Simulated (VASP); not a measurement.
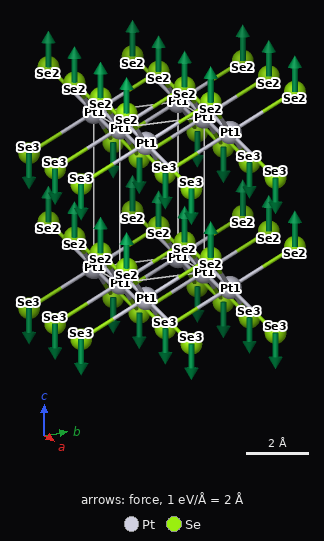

Starting geometry of solid PtSe2 (set up in P-3m1) with the computed forces as green arrows. Style: ball-and-stick. Shown: the cell of the calculation, repeated 2 × 1 × 1 with one cell outlined, slightly off an axis.

The run lets cell and atoms move.

The calculation used VASP 6.6.1, Kohn-Sham DFT of a periodic cell, PBE with D3(BJ), VASP PAW PBE potentials, recommended.

The input:
```
PREC = Accurate ; ENCUT = 200
EDIFF = 1E-7 ; ISMEAR = 0
SIGMA = 0.02 ; LREAL = False
LASPH = True ; NELM = 80
ALGO = Normal ; ISIF = 3
LWAVE = False ; LCHARG = False
GGA = PE ; IVDW = 12
IBRION = 2 ; NSW = 80
EDIFFG = -0.002
```

Launched with:
```bash
cat potpaw_PBE.64/Pt/POTCAR potpaw_PBE.64/Se/POTCAR > POTCAR
mpirun -np 1 vasp_std > vasp.out
```

**Is this structure relaxed? If not, where do the atoms go?**

It isn't relaxed: the largest force vector, on Se atoms, is 0.59 eV/Å. The atoms end up moving mostly along the starting forces (cosine between the two patterns 1.00). The largest moves relative to the cell, 0.12 Å, are those of Se2 and Se3. Se2 goes along +c. Pt stays in place. Cell: a = b 3.724 → 3.703 Å (−0.6 %), c 5.062 → 4.733 Å (−6.5 %). Volume −7.6 %. Some distances before and after: Pt1–Se2 2.495 → 2.502 Å. The space group stays P-3m1 (No. 164). The energy falls by 55.6 meV per atom in 18 geometry steps. Largest force component: 0.59 eV/Å at the start, 0.0019 eV/Å at the end. Pressure: −4.67 GPa at the start and −0.01 GPa at the end. At step 1 the optimiser overshot: the energy rose above the start, and later steps came back. It ran on 1 thread of AMD EPYC 7R13 Processor (Zen 3), with other jobs on the host.

The PBE+D3(BJ) cell relaxation behind this (3 atoms in its input) took 2 min (wall time) on one MPI rank of AMD EPYC 7R13 (Zen 3). The machine was shared, so the time is rough.

A closer look at the VASP input:

There is a fault in the input of the VASP run above. ENCUT = 200 eV lies below the default cutoff (ENMAX) of the Pt potential. An incomplete basis shows most in the stress, where it acts as a false pressure (Pulay stress), and so also in a relaxed cell. The usual choice for stresses is about 1.3 times the largest ENMAX.

So the calculation was run again with this line in the INCAR, all else as before:

```
ENCUT = 300
```

|  | first run | second run |
| --- | --- | --- |
| relaxed volume per atom (Å³) | 18.74 | 19.72 |
| relaxed length of the first cell vector (Å) | 3.703 | 3.769 |
| relaxed length of the third cell vector (Å) | 4.733 | 4.808 |

With the change the relaxed volume per atom grows by 0.98 Å³ (5.2 %). As far as this setting goes, the second run's values are the better ones. But the second run ends far from its input cell, whose plane waves it kept, so it should be relaxed again from there. The other settings and the input cell are as before, and weren't tested.

Both runs used VASP 6.6.1, the later one in a build with local bug fixes that don't change this comparison. The second took 144 s on one core of an Intel Xeon 6975P-C, on a shared host.
